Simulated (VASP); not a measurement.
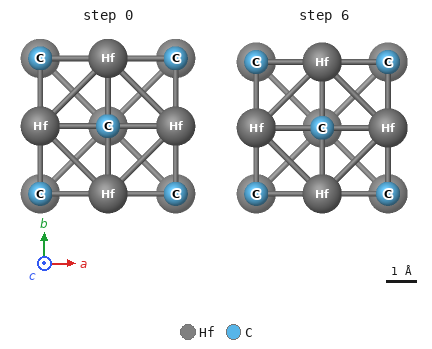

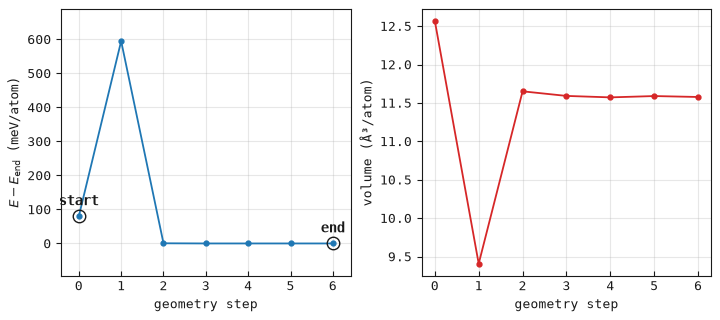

First and last geometry of a relaxation of crystalline HfC (set up in Fm-3m), with the history of the run. Style: ball-and-stick. Shown: the conventional cell (4 times the calculation's cell), along the c axis. Lengths and directions refer to the drawn axes.

The run lets cell and atoms move.

All numbers below come from VASP, Kohn-Sham DFT of a periodic cell, PBE, VASP PAW PBE potentials, recommended.

Input
```
SYSTEM = HfC
ALGO = Fast ; EDIFF = 1E-7
EDIFFG = -0.002 ; ENCUT = 200
GGA = PE ; IBRION = 2
ISIF = 3 ; ISMEAR = 0
LASPH = .True. ; LCHARG = .False.
LREAL = .False. ; LWAVE = .False.
NELM = 80 ; NSW = 80
PREC = Accurate ; SIGMA = 0.1
```

Command:
```bash
cat potpaw_PBE.64/Hf_pv/POTCAR potpaw_PBE.64/C/POTCAR > POTCAR
mpirun -np 1 vasp_std > vasp.out
```

> Read the history and describe the run.

It converged. The energy falls by 79.9 meV per atom in 6 geometry steps. All forces vanish by symmetry, so only the cell relaxes. The pressure goes from −24.32 to 0.01 GPa. The atoms keep their places relative to the cell (all moves are under 0.005 Å). Cell: a = b = c 4.650 → 4.524 Å (−2.7 %). Volume −7.9 %. Some distances before and after: Hf–Hf 3.288 → 3.199 Å, C–Hf 2.325 → 2.262 Å. The space group stays Fm-3m (No. 225). At step 1 the optimiser overshot: the energy rose above the start, and the next steps came back. It ran on 1 thread of Intel(R) Xeon(R) 6975P-C (Granite Rapids), on a shared host.

```csv
step,"E − E(0), meV/atom","pressure, GPa","volume, Å³/atom"
0,0.00,-24.32,12.568
1,514.72,103.16,9.407
2,-79.44,-2.13,11.651
3,-79.91,-0.39,11.591
4,-79.93,0.17,11.572
5,-79.92,-0.35,11.590
6,-79.93,0.01,11.577
```

The PBE cell relaxation behind this (2 atoms in its input) took 32 s of wall time on one MPI rank of Intel Xeon 6975P-C (Granite Rapids). The machine was shared, so the time is rough.

Follow-up:

A setting needs another look in the VASP run above. ENCUT = 200 eV lies below the default cutoff (ENMAX) of the C potential. An incomplete basis shows most in the stress, where it acts as a false pressure (Pulay stress), and so also in a relaxed cell. The usual choice for stresses is about 1.3 times the largest ENMAX.

So the calculation was run again with this line in the INCAR, all else as before:

```
ENCUT = 520
```

|  | first run | second run |
| --- | --- | --- |
| relaxed volume per atom (Å³) | 11.58 | 12.55 |
| relaxed length of the first cell vector (Å) | 3.199 | 3.286 |

With the change the relaxed volume per atom grows by 0.97 Å³ (8.4 %). As far as this setting goes, the second run's values are the better ones. The other settings and the input cell are as before, and weren't tested. The table's cell vectors are those of the input file, which needn't be the axes named or drawn above.

Both runs used VASP 6.6.1, the later one in a build with local bug fixes that don't change this comparison. The second took 51 s on one core of an Intel Xeon Platinum 8375C, on a shared host.
